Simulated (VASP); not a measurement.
Geometry relaxation of Ti$_{2}$BN (part 5 of 5)

The same run, continued: Ti$_{2}$BN (P1, 8 atoms in the cell); Kohn-Sham DFT of a periodic cell, PBE, VASP PAW PBE potentials, recommended, no spin polarisation (VASP 6.6.1); cutoff 520 eV, 7×7×7 k-mesh, Gaussian smearing of 0.15 eV. The structure was built on a prototype by a generator; it need not be a known phase.

Geometry of the input (Å; fractional positions):
```
1.6490  -8.6139  0.1800
1.4441  8.5765  -0.1536
0.0254  -0.0584  3.0435
Ti 0.6902  0.2983  0.2727
Ti 0.0741  0.9311  0.7283
Ti 0.2912  0.6781  0.7291
Ti 0.9348  0.0876  0.2648
B  0.5136  0.4566  0.2438
B  0.4868  0.5411  0.7554
N  0.1874  0.8145  0.7452
N  0.7810  0.1598  0.2684
```

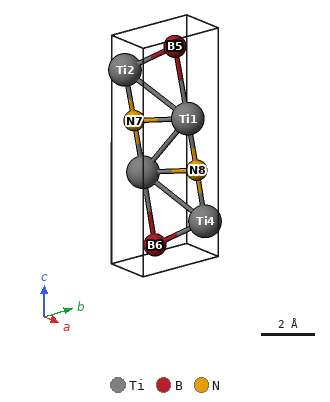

Fig. 1: The geometry at step 7, counting from 0 (ball-and-stick view of the reduced cell, seen slightly off an axis; atoms are numbered from 1 in the order of the input).

## Parts of OUTCAR, continued
```
 k-point     4 :       0.4286   -0.0000    0.0000
  band No.  band energies     occupation
      1     -47.5394      2.00000
      2     -47.5216      2.00000
      3     -46.5360      2.00000
      4     -46.4921      2.00000
      5     -24.1004      2.00000
      6     -24.0818      2.00000
      7     -23.7551      2.00000
      8     -23.7265      2.00000
      9     -23.6801      2.00000
     10     -23.6299      2.00000
     11     -23.0397      2.00000
     12     -22.9503      2.00000
     13     -22.8811      2.00000
     14     -22.7730      2.00000
     15     -22.6489      2.00000
     16     -22.5779      2.00000
     17      -5.0042      2.00000
     18      -4.8119      2.00000
     19       0.0773      2.00000
     20       2.8727      2.00000
     21       3.0079      2.00000
     22       4.1397      2.00000
     23       4.9245      2.00000
     24       5.2142      2.00000
     25       5.2481      2.00000
     26       5.6261      2.00000
     27       6.1765      2.00000
     28       7.2173      2.00000
     29       7.6420      2.00000
     30       8.2404      2.00000
     31       9.8845      1.88577
     32      10.2784      0.03278
     33      10.5171      0.00001
     34      11.0948      0.00000
     35      11.2358      0.00000
     36      11.5037      0.00000
     37      11.6778      0.00000
     38      12.0191      0.00000

 k-point     5 :       0.0000    0.1429   -0.0000
  band No.  band energies     occupation
      1     -47.5813      2.00000
      2     -47.5096      2.00000
      3     -46.5494      2.00000
      4     -46.5050      2.00000
      5     -23.9184      2.00000
      6     -23.9007      2.00000
      7     -23.8215      2.00000
      8     -23.7370      2.00000
      9     -23.7060      2.00000
     10     -23.6024      2.00000
     11     -23.0676      2.00000
     12     -22.7938      2.00000
     13     -22.7875      2.00000
     14     -22.7370      2.00000
     15     -22.6647      2.00000
     16     -22.5903      2.00000
     17      -6.0443      2.00000
     18      -5.3716      2.00000
     19      -0.9254      2.00000
     20       3.5986      2.00000
     21       4.4386      2.00000
     22       5.3890      2.00000
     23       5.7516      2.00000
     24       5.8805      2.00000
     25       6.4258      2.00000
     26       6.6968      2.00000
     27       6.8915      2.00000
     28       7.7227      2.00000
     29       7.9816      2.00000
     30       8.2558      2.00000
     31       9.0929      2.00000
     32       9.3554      2.00000
     33       9.9735      1.54041
     34      10.1953      0.17676
     35      10.2577      0.05245
     36      11.2715      0.00000
     37      11.3216      0.00000
     38      11.8268      0.00000

 [... the levels of 18 k-points are left out ...]

 k-point    24 :      -0.2857    0.4286   -0.0000
  band No.  band energies     occupation
      1     -47.5812      2.00000
      2     -47.5096      2.00000
      3     -46.5494      2.00000
      4     -46.5050      2.00000
      5     -23.9201      2.00000
      6     -23.9000      2.00000
      7     -23.8215      2.00000
      8     -23.7338      2.00000
      9     -23.7061      2.00000
     10     -23.6065      2.00000
     11     -23.0615      2.00000
     12     -22.7936      2.00000
     13     -22.7906      2.00000
     14     -22.7382      2.00000
     15     -22.6646      2.00000
     16     -22.5904      2.00000
     17      -6.0272      2.00000
     18      -5.3903      2.00000
     19      -0.9441      2.00000
     20       3.8421      2.00000
     21       4.4851      2.00000
     22       4.9432      2.00000
     23       5.6629      2.00000
     24       6.0222      2.00000
     25       6.4607      2.00000
     26       6.6507      2.00000
     27       6.9916      2.00000
     28       7.7269      2.00000
     29       8.0062      2.00000
     30       8.4319      2.00000
     31       8.7692      2.00000
     32       9.4417      2.00000
     33      10.0331      1.14133
     34      10.3456      0.00564
     35      10.3900      0.00144
     36      11.0754      0.00000
     37      11.1413      0.00000
     38      11.9226      0.00000

 [... further k-points ...]

------------------------ aborting loop because EDIFF is reached ----------------------------------------

  FORCE on cell =-STRESS in cart. coord.  units (eV):
  Direction    XX          YY          ZZ          XY          YZ          ZX
  --------------------------------------------------------------------------------------
  -------------------------------------------------------------------------------------
  Total       -0.0111088      0.0271872     -0.0001370     -0.0227666     -0.0235394     -0.0034993
  in kB       -0.2182245      0.5340757     -0.0026905     -0.4472362     -0.4624166     -0.0687409
  external PRESSURE =       0.1043869 kB  Pullay stress =       0.0000000 kB

 VOLUME and BASIS-vectors are now :
 -----------------------------------------------------------------------------
  energy-cutoff  :      520.00
  volume of cell :       81.56
      direct lattice vectors                 reciprocal lattice vectors
     1.569594376 -8.610950909 -0.003228021     0.318237835 -0.058123155 -0.000015576
     1.572682370  8.610801936  0.003681530     0.318243341  0.058009041 -0.000015449
     0.000146931 -0.000003306  3.014261585    -0.000047887 -0.000133096  0.331756212

 POSITION                                       TOTAL-FORCE (eV/Angst)
 -----------------------------------------------------------------------------------
      1.55328     -3.30709      0.75765         0.011958     -0.008458     -0.010960
      1.55917      7.37643      2.26712        -0.005511     -0.005103     -0.009666
      1.55712      3.32362      2.26534         0.001246      0.005807      0.005358
      1.55709     -7.35926      0.75174        -0.006266      0.004782      0.007656
      1.55856     -0.45946      0.75553        -0.008110      0.002315      0.000471
      1.55857      0.47602      2.26201        -0.002964      0.000576      0.012975
      1.55434      5.36453      2.26700         0.015978      0.003862      0.002647
      1.55554     -5.34754      0.75588        -0.006332     -0.003780     -0.008481
 -----------------------------------------------------------------------------------
    total drift:                                0.021305      0.013818      0.000863

  FREE ENERGIE OF THE ION-ELECTRON SYSTEM (eV)
  ---------------------------------------------------
  free  energy   TOTEN  =       -72.0274946297 eV

  energy  without entropy=      -71.9945898824  energy(sigma->0) =      -72.01104226

 reached required accuracy - stopping structural energy minimisation
```

## CONTCAR
```
Ti2BN
   1.00000000000000
     1.5695943757991189   -8.6109509092397243   -0.0032280214666500
     1.5726823698374848    8.6108019357964221    0.0036815299191807
     0.0001469306044799   -0.0000033060984224    3.0142615849219561
  Ti              B               N
     4     2     2
Direct
     0.6865183807255636    0.3024677318842628    0.2517201477390621
     0.0674094650860434    0.9240590476197545    0.7510746222779284
     0.3023195017338782    0.6883071265634084    0.7510229819716924
     0.9232559286035217    0.0686180236322898    0.2502993833819398
     0.5226858574806709    0.4693364510844686    0.2506371851230031
     0.4682925166790984    0.5235827535676362    0.7502966086302181
     0.1828094943757341    0.8058132231372598    0.7513033278158318
     0.8058357353154886    0.1848228025109137    0.2514043430603268

  0.00000000E+00  0.00000000E+00  0.00000000E+00
  0.00000000E+00  0.00000000E+00  0.00000000E+00
  0.00000000E+00  0.00000000E+00  0.00000000E+00
  0.00000000E+00  0.00000000E+00  0.00000000E+00
  0.00000000E+00  0.00000000E+00  0.00000000E+00
  0.00000000E+00  0.00000000E+00  0.00000000E+00
  0.00000000E+00  0.00000000E+00  0.00000000E+00
  0.00000000E+00  0.00000000E+00  0.00000000E+00
```

## Trajectory as extended XYZ (Å, eV, eV/Å), 15 frames, from step=0 to step=14
```
8
Lattice="1.6490 -8.6139 0.1800 1.4441 8.5765 -0.1536 0.0254 -0.0584 3.0435" Properties=species:S:1:pos:R:3:forces:R:3 step=0 energy=-71.60973
Ti    1.5758   -3.4027    0.9085    0.0404   1.2008  -0.9121
Ti    1.4852    7.3047    2.0869   -0.4150   0.1177   0.6936
Ti    1.4780    3.2644    2.1673   -0.1599  -0.1401   1.3144
Ti    1.6747   -7.3164    0.9607   -0.5121  -1.6186  -0.3856
B     1.5125   -0.5219    0.7645    0.8196   0.7290  -0.0936
B     1.6033    0.4032    2.3037   -0.2825   0.0989  -0.1197
N     1.5042    5.3273    2.1768   -0.3489  -0.5885   0.3806
N     1.5254   -5.3731    0.9328    0.8584   0.2009  -0.8777
8
Lattice="1.6159 -8.8048 0.0378 1.5449 8.7911 -0.0506 -0.0126 -0.0168 3.0369" Properties=species:S:1:pos:R:3:forces:R:3 step=1 energy=-71.51425
Ti    1.5757   -3.4004    0.7962   -0.1069  -0.2002  -0.2628
Ti    1.5281    7.5267    2.2011    0.2081  -0.2023   0.2873
Ti    1.5003    3.3786    2.2542    0.3206   0.2975   0.1372
Ti    1.6169   -7.5455    0.8158   -0.1151   0.3583  -0.2356
B     1.5731   -0.4756    0.7323    0.0469   0.2110   0.2736
B     1.5993    0.4625    2.2797   -0.3744  -0.2210  -0.2271
N     1.5342    5.4684    2.2472   -0.1071  -0.0099   0.0507
N     1.5485   -5.4671    0.7938    0.1278  -0.2334  -0.0233
8
Lattice="1.6223 -8.7677 0.0655 1.5253 8.7494 -0.0707 -0.0052 -0.0249 3.0382" Properties=species:S:1:pos:R:3:forces:R:3 step=2 energy=-71.92088
Ti    1.5757   -3.4008    0.8181   -0.0961   0.0189  -0.3669
Ti    1.5198    7.4836    2.1789    0.1085  -0.1563   0.3515
Ti    1.4959    3.3564    2.2373    0.2777   0.2148   0.3067
Ti    1.6281   -7.5011    0.8439   -0.2010   0.0504  -0.2525
B     1.5613   -0.4845    0.7386    0.1812   0.3066   0.2140
B     1.6000    0.4509    2.2844   -0.3621  -0.1640  -0.2041
N     1.5283    5.4409    2.2335   -0.1353  -0.1017   0.1046
N     1.5440   -5.4488    0.8208    0.2270  -0.1687  -0.1533
8
Lattice="1.5662 -8.6077 -0.0130 1.5658 8.6069 0.0016 -0.0112 0.0012 2.9876" Properties=species:S:1:pos:R:3:forces:R:3 step=3 energy=-71.98527
Ti    1.5441   -3.3085    0.7426   -0.0547   0.0611   0.0081
Ti    1.5477    7.3767    2.2293    0.2018  -0.1677   0.1258
Ti    1.5129    3.3340    2.2591    0.2522  -0.1837  -0.1869
Ti    1.5603   -7.3781    0.7459    0.0189   0.6063  -0.1712
B     1.5703   -0.4365    0.7277   -0.1736  -0.3851   0.2145
B     1.5692    0.4651    2.2361   -0.2368   0.1589  -0.0986
N     1.5346    5.3615    2.2498   -0.0237   0.0862  -0.0558
N     1.5283   -5.3446    0.7380    0.0160  -0.1760   0.1641
8
Lattice="1.5832 -8.6562 0.0108 1.5535 8.6501 -0.0203 -0.0094 -0.0067 3.0029" Properties=species:S:1:pos:R:3:forces:R:3 step=4 energy=-72.00149
Ti    1.5537   -3.3365    0.7655   -0.0656   0.0529  -0.1216
Ti    1.5392    7.4091    2.2140    0.1737  -0.1649   0.1911
Ti    1.5078    3.3408    2.2525    0.2536  -0.0471  -0.0171
Ti    1.5809   -7.4153    0.7756   -0.0470   0.4231  -0.1938
B     1.5676   -0.4510    0.7310   -0.0596  -0.1603   0.2197
B     1.5786    0.4608    2.2507   -0.2757   0.0555  -0.1374
N     1.5327    5.3856    2.2448   -0.0598   0.0184   0.0047
N     1.5331   -5.3762    0.7632    0.0803  -0.1776   0.0544
8
Lattice="1.5749 -8.6304 0.0113 1.5643 8.6278 -0.0104 0.0006 -0.0050 3.0108" Properties=species:S:1:pos:R:3:forces:R:3 step=5 energy=-72.02118
Ti    1.5505   -3.3210    0.7625   -0.0151  -0.0067   0.0053
Ti    1.5635    7.3838    2.2400   -0.0216   0.0528   0.0724
Ti    1.5323    3.3332    2.2678    0.1201  -0.0452  -0.0633
Ti    1.5728   -7.3763    0.7686   -0.0653  -0.0157  -0.0675
B     1.5702   -0.4522    0.7483   -0.0303  -0.1078   0.0119
B     1.5737    0.4643    2.2550   -0.0796   0.0646   0.0477
N     1.5437    5.3731    2.2600    0.0054  -0.0321  -0.0353
N     1.5366   -5.3673    0.7677    0.0865   0.0900   0.0290
8
Lattice="1.5740 -8.6275 0.0113 1.5656 8.6253 -0.0093 0.0017 -0.0048 3.0117" Properties=species:S:1:pos:R:3:forces:R:3 step=6 energy=-72.02141
Ti    1.5502   -3.3192    0.7622   -0.0086  -0.0149   0.0189
Ti    1.5662    7.3810    2.2429   -0.0472   0.0810   0.0571
Ti    1.5350    3.3323    2.2696    0.1085  -0.0396  -0.0652
Ti    1.5718   -7.3720    0.7678   -0.0666  -0.0740  -0.0497
B     1.5705   -0.4523    0.7503   -0.0276  -0.1020  -0.0141
B     1.5732    0.4647    2.2555   -0.0576   0.0663   0.0670
N     1.5449    5.3716    2.2617    0.0125  -0.0384  -0.0392
N     1.5370   -5.3663    0.7682    0.0865   0.1216   0.0253
8
Lattice="1.5687 -8.6325 0.0040 1.5717 8.6323 -0.0026 0.0011 -0.0024 3.0148" Properties=species:S:1:pos:R:3:forces:R:3 step=7 energy=-72.02450
Ti    1.5474   -3.3200    0.7596    0.0187   0.0049   0.0208
Ti    1.5701    7.3915    2.2550   -0.0582   0.0103   0.0291
Ti    1.5437    3.3356    2.2718    0.0492  -0.0216  -0.0385
Ti    1.5638   -7.3765    0.7587   -0.0416  -0.0233  -0.0055
B     1.5692   -0.4561    0.7512   -0.0373  -0.0203   0.0182
B     1.5690    0.4711    2.2599   -0.0298   0.0143   0.0109
N     1.5485    5.3765    2.2666    0.0232   0.0061  -0.0219
N     1.5384   -5.3641    0.7655    0.0759   0.0294  -0.0132
8
Lattice="1.5662 -8.6349 0.0004 1.5747 8.6357 0.0007 0.0008 -0.0012 3.0163" Properties=species:S:1:pos:R:3:forces:R:3 step=8 energy=-72.02481
Ti    1.5461   -3.3204    0.7584    0.0283   0.0124   0.0234
Ti    1.5719    7.3966    2.2609   -0.0638  -0.0205   0.0139
Ti    1.5479    3.3372    2.2729    0.0220  -0.0116  -0.0308
Ti    1.5599   -7.3787    0.7542   -0.0280  -0.0050   0.0236
B     1.5686   -0.4580    0.7516   -0.0410   0.0190   0.0327
B     1.5670    0.4742    2.2620   -0.0161  -0.0120  -0.0155
N     1.5502    5.3788    2.2689    0.0282   0.0275  -0.0158
N     1.5391   -5.3630    0.7642    0.0704  -0.0098  -0.0315
8
Lattice="1.5619 -8.6132 -0.0064 1.5760 8.6151 0.0058 -0.0008 0.0009 3.0134" Properties=species:S:1:pos:R:3:forces:R:3 step=9 energy=-72.02611
Ti    1.5440   -3.3107    0.7555    0.0373   0.0598   0.0037
Ti    1.5677    7.3814    2.2665   -0.0385  -0.0333  -0.0103
Ti    1.5520    3.3291    2.2688   -0.0008  -0.0346  -0.0132
Ti    1.5518   -7.3606    0.7461    0.0045   0.0217   0.0425
B     1.5636   -0.4585    0.7519   -0.0511   0.0213   0.0290
B     1.5605    0.4768    2.2600   -0.0122  -0.0016  -0.0181
N     1.5507    5.3678    2.2678    0.0279   0.0191   0.0091
N     1.5422   -5.3463    0.7582    0.0328  -0.0523  -0.0427
8
Lattice="1.5625 -8.6160 -0.0055 1.5758 8.6178 0.0052 -0.0006 0.0007 3.0138" Properties=species:S:1:pos:R:3:forces:R:3 step=10 energy=-72.02618
Ti    1.5443   -3.3119    0.7559    0.0387   0.0537   0.0087
Ti    1.5683    7.3834    2.2658   -0.0505  -0.0286  -0.0031
Ti    1.5514    3.3302    2.2694    0.0106  -0.0382  -0.0211
Ti    1.5529   -7.3629    0.7472   -0.0042   0.0198   0.0376
B     1.5643   -0.4585    0.7518   -0.0483   0.0204   0.0283
B     1.5613    0.4764    2.2603   -0.0114  -0.0017  -0.0160
N     1.5506    5.3692    2.2679    0.0273   0.0202   0.0032
N     1.5418   -5.3485    0.7590    0.0377  -0.0456  -0.0374
8
Lattice="1.5659 -8.6127 -0.0054 1.5750 8.6137 0.0050 -0.0007 0.0006 3.0140" Properties=species:S:1:pos:R:3:forces:R:3 step=11 energy=-72.02707
Ti    1.5486   -3.3081    0.7568    0.0240  -0.0039  -0.0156
Ti    1.5634    7.3788    2.2675   -0.0104   0.0138  -0.0069
Ti    1.5552    3.3255    2.2668   -0.0023   0.0210   0.0010
Ti    1.5538   -7.3597    0.7484    0.0178  -0.0133   0.0189
B     1.5619   -0.4591    0.7543   -0.0438   0.0118  -0.0059
B     1.5599    0.4766    2.2600   -0.0178  -0.0008   0.0242
N     1.5526    5.3675    2.2672    0.0241  -0.0149   0.0148
N     1.5496   -5.3475    0.7569    0.0084  -0.0137  -0.0304
8
Lattice="1.5685 -8.6101 -0.0054 1.5744 8.6105 0.0049 -0.0007 0.0006 3.0142" Properties=species:S:1:pos:R:3:forces:R:3 step=12 energy=-72.02703
Ti    1.5519   -3.3051    0.7576    0.0225  -0.0407  -0.0239
Ti    1.5595    7.3753    2.2688    0.0085   0.0441  -0.0128
Ti    1.5582    3.3219    2.2648   -0.0089   0.0577   0.0139
Ti    1.5546   -7.3572    0.7493    0.0302  -0.0347   0.0047
B     1.5601   -0.4595    0.7562   -0.0374   0.0060  -0.0330
B     1.5588    0.4767    2.2598   -0.0214   0.0011   0.0530
N     1.5541    5.3662    2.2667    0.0210  -0.0420   0.0219
N     1.5556   -5.3467    0.7553   -0.0144   0.0085  -0.0238
8
Lattice="1.5670 -8.6116 -0.0054 1.5748 8.6123 0.0050 -0.0007 0.0006 3.0141" Properties=species:S:1:pos:R:3:forces:R:3 step=13 energy=-72.02716
Ti    1.5500   -3.3068    0.7571    0.0239  -0.0198  -0.0177
Ti    1.5617    7.3773    2.2681   -0.0022   0.0237  -0.0098
Ti    1.5565    3.3240    2.2660   -0.0073   0.0347   0.0060
Ti    1.5541   -7.3586    0.7488    0.0224  -0.0215   0.0129
B     1.5611   -0.4593    0.7551   -0.0393   0.0087  -0.0178
B     1.5594    0.4766    2.2599   -0.0167   0.0017   0.0350
N     1.5532    5.3669    2.2670    0.0215  -0.0229   0.0161
N     1.5522   -5.3471    0.7562   -0.0024  -0.0045  -0.0248
8
Lattice="1.5696 -8.6110 -0.0032 1.5727 8.6108 0.0037 0.0001 -0.0000 3.0143" Properties=species:S:1:pos:R:3:forces:R:3 step=14 energy=-72.02749
Ti    1.5533   -3.3071    0.7576    0.0120  -0.0085  -0.0110
Ti    1.5592    7.3764    2.2671   -0.0055  -0.0051  -0.0097
Ti    1.5571    3.3236    2.2653    0.0012   0.0058   0.0054
Ti    1.5571   -7.3593    0.7517   -0.0063   0.0048   0.0077
B     1.5586   -0.4595    0.7555   -0.0081   0.0023   0.0005
B     1.5586    0.4760    2.2620   -0.0030   0.0006   0.0130
N     1.5543    5.3645    2.2670    0.0160   0.0039   0.0026
N     1.5555   -5.3475    0.7559   -0.0063  -0.0038  -0.0085
```

Time and hardware: the PBE cell relaxation behind this (8 atoms in its input) took 32 min of wall time on 4 MPI ranks of Intel Xeon 6975P-C (Granite Rapids). The command was `mpirun -np 4 vasp_std > vasp.out`. The host was shared with other jobs, which can slow a run.

Checking the settings:

There is a warning in the output of the VASP run above:

```
You have a (more or less) 'small supercell' and for smaller cells
it is recommended to use the reciprocal-space projection scheme!
The real-space optimization is not efficient for small cells and it
is also less accurate ...
Therefore, set LREAL=.FALSE. in the INCAR file.
```

LREAL = Auto evaluates the projectors on a real-space grid. That approximation is meant to save time in large cells, and LREAL = .FALSE. avoids its error.

So the calculation was run again with this line in the INCAR, and nothing else changed:

```
LREAL = .FALSE.
```

The warning no longer appears.

|  | first run | second run |
| --- | --- | --- |
| energy per atom, σ → 0 (eV) | -9.0014 | -9.0011 |
| relaxed volume per atom (Å³) | 10.19 | 10.20 |
| relaxed length of the third cell vector (Å) | 3.014 | 3.015 |

Here the values hardly move, which could only be known by checking. The table's cell vectors are those of the input file, which needn't be the axes named or drawn above.

Both runs used VASP 6.6.1, the later one in a build with local bug fixes. The second took 169 min on one core of an Intel Xeon Platinum 8375C, on a shared host.
